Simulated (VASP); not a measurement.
# AlN: workfunction calculation (part 1 of 2)

- system: AlN (slab, 24 atoms in the cell)
- method: Kohn-Sham DFT of a periodic cell, PBEsol, VASP PAW PBE potentials, recommended, no spin polarisation (VASP 6.6.1)

The structure derives from an entry of the Crystallography Open Database.

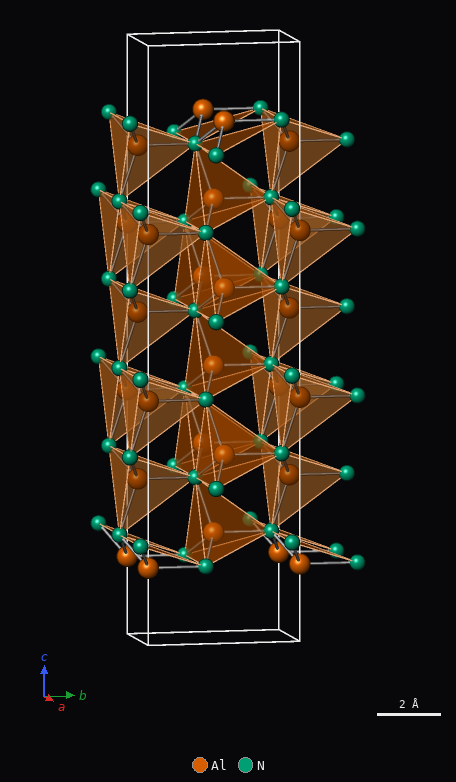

Figure 1. The input geometry (polyhedral view of the cell of the calculation, seen slightly off an axis; polyhedra are completed across the faces of the cell).

**INCAR**
```
ALGO = Normal
DIPOL = 0.5 0.5 0.500
EDIFF = 1E-7
ENCUT = 520
GGA = PS
IDIPOL = 3
ISIF = 2
ISMEAR = 0
KPAR = 8
LASPH = T
LCHARG = T
LDIPOL = T
LREAL = F
LVACPOTAV = T
LVHAR = T
LWAVE = F
NELM = 100
PREC = Accurate
SIGMA = 0.05
```

**KPOINTS**
```
k-points
0
Gamma
  8 6 1
```

**POSCAR**
```
AlN
1.0
    3.1130000000      0.0000000000      0.0000000000
    0.0000000000      4.9810000000      0.0000000000
    0.0000000000      0.0000000000     19.3783311067
Al N
12 12
Direct
    0.0000000001      0.0000000000      0.1290100776
    0.5000000000      0.5000000000      0.1753838180
    0.5000000001      0.0000000000      0.2681312986
    1.0000000000      0.5000000000      0.3145050389
    0.0000000001      0.0000000000      0.4072525194
    0.5000000000      0.5000000000      0.4536262597
    0.5000000001      0.0000000000      0.5463737403
    1.0000000000      0.5000000000      0.5927474806
    0.0000000001      0.0000000000      0.6854949611
    0.5000000000      0.5000000000      0.7318687014
    0.5000000001      0.0000000000      0.8246161820
    1.0000000000      0.5000000000      0.8709899224
    0.0000000001      0.3800000000      0.1290100776
    0.5000000000      0.8800000000      0.1753838180
    0.5000000001      0.3800000000      0.2681312986
    1.0000000000      0.8800000000      0.3145050389
    0.0000000001      0.3800000000      0.4072525194
    0.5000000000      0.8800000000      0.4536262597
    0.5000000001      0.3800000000      0.5463737403
    1.0000000000      0.8800000000      0.5927474806
    0.0000000001      0.3800000000      0.6854949611
    0.5000000000      0.8800000000      0.7318687014
    0.5000000001      0.3800000000      0.8246161820
    1.0000000000      0.8800000000      0.8709899224
```

Command:
```bash
cat potpaw_PBE.64/Al/POTCAR potpaw_PBE.64/N/POTCAR > POTCAR
mpirun -np 8 vasp_std > vasp.out
```

**OSZICAR**
```
N       E                     dE             d eps       ncg     rms          rms(c)
DAV:   1     0.468881807817E+03    0.46888E+03   -0.44062E+04  2456   0.139E+03
DAV:   2    -0.155722470204E+03   -0.62460E+03   -0.59930E+03  3249   0.279E+02
DAV:   3    -0.211186664590E+03   -0.55464E+02   -0.55040E+02  2928   0.894E+01
DAV:   4    -0.212708530694E+03   -0.15219E+01   -0.15156E+01  2944   0.162E+01
DAV:   5    -0.212758963408E+03   -0.50433E-01   -0.50372E-01  2942   0.286E+00    0.292E+01
DAV:   6    -0.183582093387E+03    0.29177E+02   -0.12467E+02  2784   0.361E+01    0.109E+01
DAV:   7    -0.182926078842E+03    0.65601E+00   -0.35986E+00  2904   0.729E+00    0.711E+00
DAV:   8    -0.182472904027E+03    0.45317E+00   -0.80760E-01  2907   0.396E+00    0.117E+00
DAV:   9    -0.182459290657E+03    0.13613E-01   -0.11412E-01  2843   0.138E+00    0.679E-01
DAV:  10    -0.182461721072E+03   -0.24304E-02   -0.13811E-02  2947   0.646E-01    0.355E-01
DAV:  11    -0.182466088397E+03   -0.43673E-02   -0.81396E-03  2699   0.398E-01    0.150E-01
DAV:  12    -0.182467589943E+03   -0.15015E-02   -0.30472E-03  3075   0.262E-01    0.633E-02
DAV:  13    -0.182467950923E+03   -0.36098E-03   -0.79465E-04  2987   0.125E-01    0.453E-02
DAV:  14    -0.182468307800E+03   -0.35688E-03   -0.36081E-04  2800   0.765E-02    0.272E-02
DAV:  15    -0.182468498104E+03   -0.19030E-03   -0.18335E-04  2784   0.454E-02    0.205E-02
DAV:  16    -0.182468562471E+03   -0.64366E-04   -0.10936E-04  2760   0.348E-02    0.830E-03
DAV:  17    -0.182468568846E+03   -0.63750E-05   -0.19174E-05  3176   0.167E-02    0.633E-03
DAV:  18    -0.182468570858E+03   -0.20128E-05   -0.53336E-06  2768   0.858E-03    0.252E-03
DAV:  19    -0.182468571551E+03   -0.69278E-06   -0.12565E-06  2736   0.545E-03    0.225E-03
DAV:  20    -0.182468571587E+03   -0.36214E-07   -0.15669E-07  2112   0.191E-03
   1 F= -.18246857E+03 E0= -.18246857E+03  d E =-.132106E-14
```

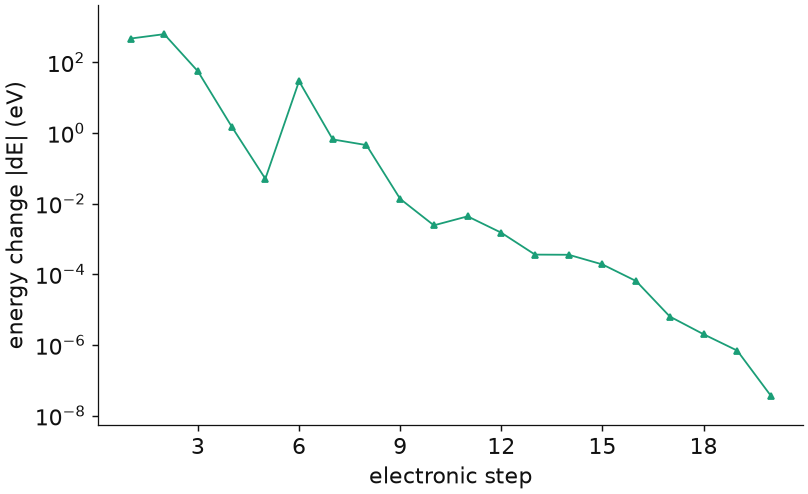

Figure 2. Convergence of the self-consistent field: energy change |dE| against the electronic step. It takes 20 electronic steps. The density is held fixed in the first few steps, and dE rises again when its update begins.

**Parts of OUTCAR**
```
EDIFF = 1E-7
   ENCUT = 520
   GGA = PS
   ISIF = 2
   ISMEAR = 0
   LASPH = T
   LREAL = F
   NELM = 100
   PREC = Accurate

 ion  position               nearest neighbor table
   1  0.000  0.000  0.129-  13 1.89  14 1.89  14 1.89   2 3.07   2 3.07   2 3.07   2 3.07   3 3.11
                             3 3.11
   2  0.500  0.500  0.175-  14 1.89  15 1.89  13 1.89  13 1.89   3 3.07   3 3.07   1 3.07   1 3.07
                             1 3.07   1 3.07   4 3.11   4 3.11
   3  0.500  0.000  0.268-  15 1.89  16 1.89  16 1.89  14 1.89   4 3.07   4 3.07   4 3.07   4 3.07
                             2 3.07   2 3.07   5 3.11   5 3.11   1 3.11   1 3.11
   4  0.000  0.500  0.315-  16 1.89  17 1.89  15 1.89  15 1.89   5 3.07   5 3.07   3 3.07   3 3.07
                             3 3.07   3 3.07   6 3.11   6 3.11   2 3.11   2 3.11
   5  0.000  0.000  0.407-  17 1.89  16 1.89  18 1.89  18 1.89   4 3.07   4 3.07   6 3.07   6 3.07
                             6 3.07   6 3.07   3 3.11   3 3.11   7 3.11   7 3.11
   6  0.500  0.500  0.454-  18 1.89  17 1.89  17 1.89  19 1.89   5 3.07   5 3.07   5 3.07   5 3.07
                             7 3.07   7 3.07   4 3.11   4 3.11   8 3.11   8 3.11
   7  0.500  0.000  0.546-  19 1.89  20 1.89  20 1.89  18 1.89   8 3.07   8 3.07   8 3.07   8 3.07
                             6 3.07   6 3.07   9 3.11   9 3.11   5 3.11   5 3.11
   8  0.000  0.500  0.593-  20 1.89  21 1.89  19 1.89  19 1.89   9 3.07   9 3.07   7 3.07   7 3.07
                             7 3.07   7 3.07  10 3.11  10 3.11   6 3.11   6 3.11
   9  0.000  0.000  0.685-  21 1.89  20 1.89  22 1.89  22 1.89   8 3.07   8 3.07  10 3.07  10 3.07
                            10 3.07  10 3.07   7 3.11   7 3.11  11 3.11  11 3.11
  10  0.500  0.500  0.732-  22 1.89  21 1.89  21 1.89  23 1.89   9 3.07   9 3.07   9 3.07   9 3.07
                            11 3.07  11 3.07   8 3.11   8 3.11  12 3.11  12 3.11
  11  0.500  0.000  0.825-  23 1.89  22 1.89  24 1.89  24 1.89  10 3.07  10 3.07  12 3.07  12 3.07
                            12 3.07  12 3.07   9 3.11   9 3.11
  12  0.000  0.500  0.871-  24 1.89  23 1.89  23 1.89  11 3.07  11 3.07  11 3.07  11 3.07  10 3.11
                            10 3.11
  13  0.000  0.380  0.129-   1 1.89   2 1.89   2 1.89
  14  0.500  0.880  0.175-   2 1.89   3 1.89   1 1.89   1 1.89
  15  0.500  0.380  0.268-   3 1.89   4 1.89   4 1.89   2 1.89
  16  0.000  0.880  0.315-   4 1.89   5 1.89   3 1.89   3 1.89
  17  0.000  0.380  0.407-   5 1.89   4 1.89   6 1.89   6 1.89
  18  0.500  0.880  0.454-   6 1.89   5 1.89   5 1.89   7 1.89
  19  0.500  0.380  0.546-   7 1.89   8 1.89   8 1.89   6 1.89
  20  0.000  0.880  0.593-   8 1.89   9 1.89   7 1.89   7 1.89
  21  0.000  0.380  0.685-   9 1.89   8 1.89  10 1.89  10 1.89
  22  0.500  0.880  0.732-  10 1.89   9 1.89   9 1.89  11 1.89
  23  0.500  0.380  0.825-  11 1.89  10 1.89  12 1.89  12 1.89
  24  0.000  0.880  0.871-  12 1.89  11 1.89  11 1.89

  LATTYP: Found a simple orthorhombic cell.
 ALAT       =     3.1130000000
 B/A-ratio  =     1.6000642467
 C/A-ratio  =     6.2249698383

  Lattice vectors:

 A1 = (   3.1130000000,   0.0000000000,   0.0000000000)
 A2 = (   0.0000000000,   4.9810000000,   0.0000000000)
 A3 = (   0.0000000000,   0.0000000000,  19.3783311067)

Analysis of symmetry for initial positions (statically):
=====================================================================
 Subroutine PRICEL returns:
 Original cell was already a primitive cell.

 Routine SETGRP: Setting up the symmetry group for a
 simple orthorhombic supercell.

 Subroutine GETGRP returns: Found  4 space group operations
 (whereof  2 operations were pure point group operations)
 out of a pool of  8 trial point group operations.

The static configuration has the point symmetry C_1h.
 The point group associated with its full space group is C_2v.

Analysis of symmetry for dynamics (positions and initial velocities):
=====================================================================
 Subroutine PRICEL returns:
 Original cell was already a primitive cell.

 Routine SETGRP: Setting up the symmetry group for a
 simple orthorhombic supercell.

 Subroutine GETGRP returns: Found  4 space group operations
 (whereof  2 operations were pure point group operations)
 out of a pool of  8 trial point group operations.

The dynamic configuration has the point symmetry C_1h.
 The point group associated with its full space group is C_2v.

 Subroutine INISYM returns: Found  4 space group operations
 (whereof  2 operations are pure point group operations),
 and found     1 'primitive' translations

----------------------------------------------------------------------------------------

                                     Primitive cell

  volume of cell :     300.4776

  direct lattice vectors                    reciprocal lattice vectors
     3.113000000  0.000000000  0.000000000     0.321233537  0.000000000  0.000000000
     0.000000000  4.981000000  0.000000000     0.000000000  0.200762899  0.000000000
     0.000000000  0.000000000 19.378331107     0.000000000  0.000000000  0.051604031

  length of vectors
     3.113000000  4.981000000 19.378331107     0.321233537  0.200762899  0.051604031

  position of ions in fractional coordinates (direct lattice)
     0.000000000  0.000000000  0.129010078
     0.500000000  0.500000000  0.175383818
     0.500000000  0.000000000  0.268131299
     0.000000000  0.500000000  0.314505039
     0.000000000  0.000000000  0.407252519
     0.500000000  0.500000000  0.453626260
     0.500000000  0.000000000  0.546373740
     0.000000000  0.500000000  0.592747481
     0.000000000  0.000000000  0.685494961
     0.500000000  0.500000000  0.731868701
     0.500000000  0.000000000  0.824616182
     0.000000000  0.500000000  0.870989922
     0.000000000  0.380000000  0.129010078
     0.500000000  0.880000000  0.175383818
     0.500000000  0.380000000  0.268131299
     0.000000000  0.880000000  0.314505039
     0.000000000  0.380000000  0.407252519
     0.500000000  0.880000000  0.453626260
     0.500000000  0.380000000  0.546373740
     0.000000000  0.880000000  0.592747481
     0.000000000  0.380000000  0.685494961
     0.500000000  0.880000000  0.731868701
     0.500000000  0.380000000  0.824616182
     0.000000000  0.880000000  0.870989922

  ion indices of the primitive-cell ions
   primitive index   ion index
                 1           1
                 2           2
                 3           3
                 4           4
                 5           5
                 6           6
                 7           7
                 8           8
                 9           9
                10          10
                11          11
                12          12
                13          13
                14          14
                15          15
                16          16
                17          17
                18          18
                19          19
                20          20
                21          21
                22          22
                23          23
                24          24

----------------------------------------------------------------------------------------

 KPOINTS: k-points

Automatic generation of k-mesh.
 Grid dimensions read from file:
 generate k-points for:    8    6    1

 Generating k-lattice:

  Cartesian coordinates                     Fractional coordinates (reciprocal lattice)
     0.040154192  0.000000000  0.000000000     0.125000000  0.000000000  0.000000000
     0.000000000  0.033460483  0.000000000     0.000000000  0.166666667  0.000000000
     0.000000000  0.000000000  0.051604031     0.000000000  0.000000000  1.000000000

  Length of vectors
     0.040154192  0.033460483  0.051604031

  Shift w.r.t. Gamma in fractional coordinates (k-lattice)
     0.000000000  0.000000000  0.000000000

 Subroutine IBZKPT returns following result:
 ===========================================

 Found     20 irreducible k-points:

 Following reciprocal coordinates:
            Coordinates               Weight
  0.000000  0.000000  0.000000      1.000000
  0.125000  0.000000  0.000000      2.000000
  0.250000  0.000000  0.000000      2.000000
  0.375000  0.000000  0.000000      2.000000
  0.500000  0.000000  0.000000      1.000000
  0.000000  0.166667  0.000000      2.000000
  0.125000  0.166667  0.000000      4.000000
  0.250000  0.166667  0.000000      4.000000
  0.375000  0.166667  0.000000      4.000000
  0.500000  0.166667  0.000000      2.000000
  0.000000  0.333333  0.000000      2.000000
  0.125000  0.333333  0.000000      4.000000
  0.250000  0.333333  0.000000      4.000000
  0.375000  0.333333  0.000000      4.000000
  0.500000  0.333333  0.000000      2.000000
  0.000000  0.500000  0.000000      1.000000
  0.125000  0.500000  0.000000      2.000000
  0.250000  0.500000  0.000000      2.000000
  0.375000  0.500000  0.000000      2.000000
  0.500000  0.500000  0.000000      1.000000
   k-points           NKPTS =     20   k-points in BZ     NKDIM =     20   number of bands    NBANDS=     61
   number of dos      NEDOS =    301   number of ions     NIONS =     24
   total plane-waves  NPLWV = 138240
   dimension x,y,z NGX =    24 NGY =   40 NGZ =  144
   dimension x,y,z NGXF=    48 NGYF=   80 NGZF=  288
   ions per type =              12  12
   NGX,Y,Z   is equivalent  to a cutoff of  12.82, 13.35, 12.35 a.u.
   NGXF,Y,Z  is equivalent  to a cutoff of  25.63, 26.70, 24.71 a.u.
 SYSTEM =  unknown system
   PREC   = accura    normal or accurate (medium, high low for compatibility)
   ISTART =      0    job   : 0-new  1-cont  2-samecut
   ICHARG =      2    charge: 1-file 2-atom 10-const
   ISPIN  =      1    spin polarized calculation?
   LNONCOLLINEAR =      F non collinear calculations
   LSORBIT =      F    spin-orbit coupling
   LASPH  =      T    aspherical Exc in radial PAW
   ENCUT  =  520.0 eV  38.22 Ry    6.18 a.u.   5.79  9.26 36.03*2*pi/ulx,y,z
   NELM   =    100;   NELMIN=  2; NELMDL= -5     # of ELM steps
   EDIFF  = 0.1E-06   stopping-criterion for ELM
   LREAL  =      F    real-space projection
   EDIFFG = 0.1E-05   stopping-criterion for IOM
   NSW    =      0    number of steps for IOM
   IBRION =     -1    ionic relax: 0-MD 1-quasi-New 2-CG
   NFREE  =      0    steps in history (QN), initial steepest desc. (CG)
   ISIF   =      2    stress and relaxation
   ISYM   =      2    0-nonsym 1-usesym 2-fastsym
   POTIM  = 0.5000    time-step for ionic-motion
   TEBEG  =    0.0;   TEEND  =   0.0 temperature during run
   PSTRESS=    0.0 pullay stress
   NELECT =      96.0000    total number of electrons
   NUPDOWN=      -1.0000    fix difference up-down
   EMIN   =  10.00;   EMAX   =-10.00  energy-range for DOS
   EFERMI =   0.00;   METHOD = LEGACY
   ISMEAR =     0;   SIGMA  =   0.05  broadening in eV -4-tet -1-fermi 0-gaus
   EFERMI_NEDOS =   21; number of points for ismear=-14 and -15
   IALGO  =     38    algorithm
   IMIX   =      4    mixing-type and parameters
     AMIX     =   0.40;   BMIX     =  1.00
     AMIX_MAG =   1.60;   BMIX_MAG =  1.00
  volume/ion in A,a.u.               =      12.52        84.49
  Fermi-wavevector in a.u.,A,eV,Ry     =   1.119166  2.114917 17.041744  1.252533
  Thomas-Fermi vector in A             =   2.255803
   LORBIT       =      0    0 simple, 1 ext, 2 COOP (PROOUT), +10 PAW based schemes
   GGA     = PS    functional components
   LHFCALC =     F    Hartree Fock is set to
   AEXX    =    0.0000 exact exchange contribution
   IVDW    =     0    specifies the selected vdW correction
   LEPSILON=     F    determine dielectric tensor
   LRPA    =     F    only Hartree local field effects (RPA)
 non-spin polarized calculation
 Gauss-broadening in eV      SIGMA  =   0.05
  energy-cutoff  :      520.00
  volume of cell :      300.48
 maximum number of plane-waves:      8138
 NGX is ok and might be reduce to    24
   NGX = 11   NGY = 19   NGZ = 73

 dipolmoment           0.000000      0.000000     -0.000000 electrons x Angstroem

 number of electron      95.9999991 magnetization

 dipolmoment           0.000000      0.000000      0.000000 electrons x Angstroem

 Free energy of the ion-electron system (eV)
  ---------------------------------------------------
  ext. energy  EPLUGINS =         0.00000000
  ---------------------------------------------------
  free energy    TOTEN  =      -182.46857159 eV

  energy without entropy =     -182.46857159  energy(sigma->0) =     -182.46857159

 E-fermi :   4.9931     XC(G=0):  -9.8944

 val. band max:        4.7303593238   @ k =   0.5000   0.5000   0.0000
 cond. band min:       6.1381655165   @ k =   0.0000   0.0000   0.0000
 fundamental gap:      1.4078061927
 Fermi energy:         4.9930898523

 k-point     1 :       0.0000    0.0000    0.0000
  band No.  band energies     occupation
      1     -10.9832      2.00000
      2     -10.7538      2.00000
      3     -10.4062      2.00000
      4      -9.9697      2.00000
      5      -9.5008      2.00000
      6      -9.1488      2.00000
      7      -8.8134      2.00000
      8      -8.6450      2.00000
      9      -8.4450      2.00000
     10      -8.3327      2.00000
     11      -7.4747      2.00000
     12      -7.4720      2.00000
     13      -1.8543      2.00000
     14      -1.5532      2.00000
     15      -1.2733      2.00000
     16      -1.0988      2.00000
     17      -0.7796      2.00000
     18      -0.5160      2.00000
     19       0.0202      2.00000
     20       0.0773      2.00000
     21       0.1889      2.00000
     22       0.6310      2.00000
     23       0.7648      2.00000
     24       1.0993      2.00000
     25       1.6576      2.00000
     26       2.0493      2.00000
     27       2.1931      2.00000
     28       2.2151      2.00000
     29       2.4065      2.00000
     30       2.5832      2.00000
     31       2.6272      2.00000
     32       2.6765      2.00000
     33       2.9675      2.00000
     34       3.1741      2.00000
     35       3.1836      2.00000
     36       3.3007      2.00000
     37       3.4687      2.00000
     38       3.5348      2.00000
     39       3.6097      2.00000
     40       3.6915      2.00000
     41       3.7728      2.00000
     42       3.8817      2.00000
     43       3.8975      2.00000
     44       4.0049      2.00000
     45       4.4603      2.00000
     46       4.5727      2.00000
     47       4.7056      2.00000
     48       4.7061      2.00000
     49       6.1382      0.00000
```

(Continued in part 2 of 2.)

The VASP run behind this took 86 s of wall time on 8 MPI ranks of Intel Xeon Platinum 8488C (Sapphire Rapids). The host was shared with other jobs.

Checking the settings:

There is a warning in the output of the VASP run above:

```
The minimum charge density times volume of the cell along the axis
of the dipole correction is larger 1E-1, which could mean that your
workfunction is not accurate as there is no field free region in
your cell. Please consider either increasing the size of your cell
along the dipole correction (vacuum dimension) or perhaps
increasing the precision of your calculation.
```

The vacuum is too thin. The density hasn't died away where the dipole correction puts its step in the potential, so the correction isn't reliable.

The run was repeated with 8 Å more vacuum around the slab, and nothing else changed.

The warning no longer appears.

|  | first run | second run |
| --- | --- | --- |
| gap on the k mesh (eV) | 1.41 | 1.50 |
| energy per atom, σ → 0 (eV) | -7.6029 | -7.5996 |
| largest force on an atom (eV/Å) | 2.516 | 2.596 |

With the change the largest force rises by 0.080 eV/Å and the gap rises by 0.09 eV. As far as this setting goes, the second run's values are the better ones. The other settings are as before, and weren't tested. A separate warning, that VASP found no points to average the vacuum level over, does appear in the second run's output, so the level should be checked against the potential.

Both runs used VASP 6.6.1, the later one in a build with local bug fixes that don't change this comparison. The second took 12 min on one core of an Intel Xeon 6975P-C, on a shared host.
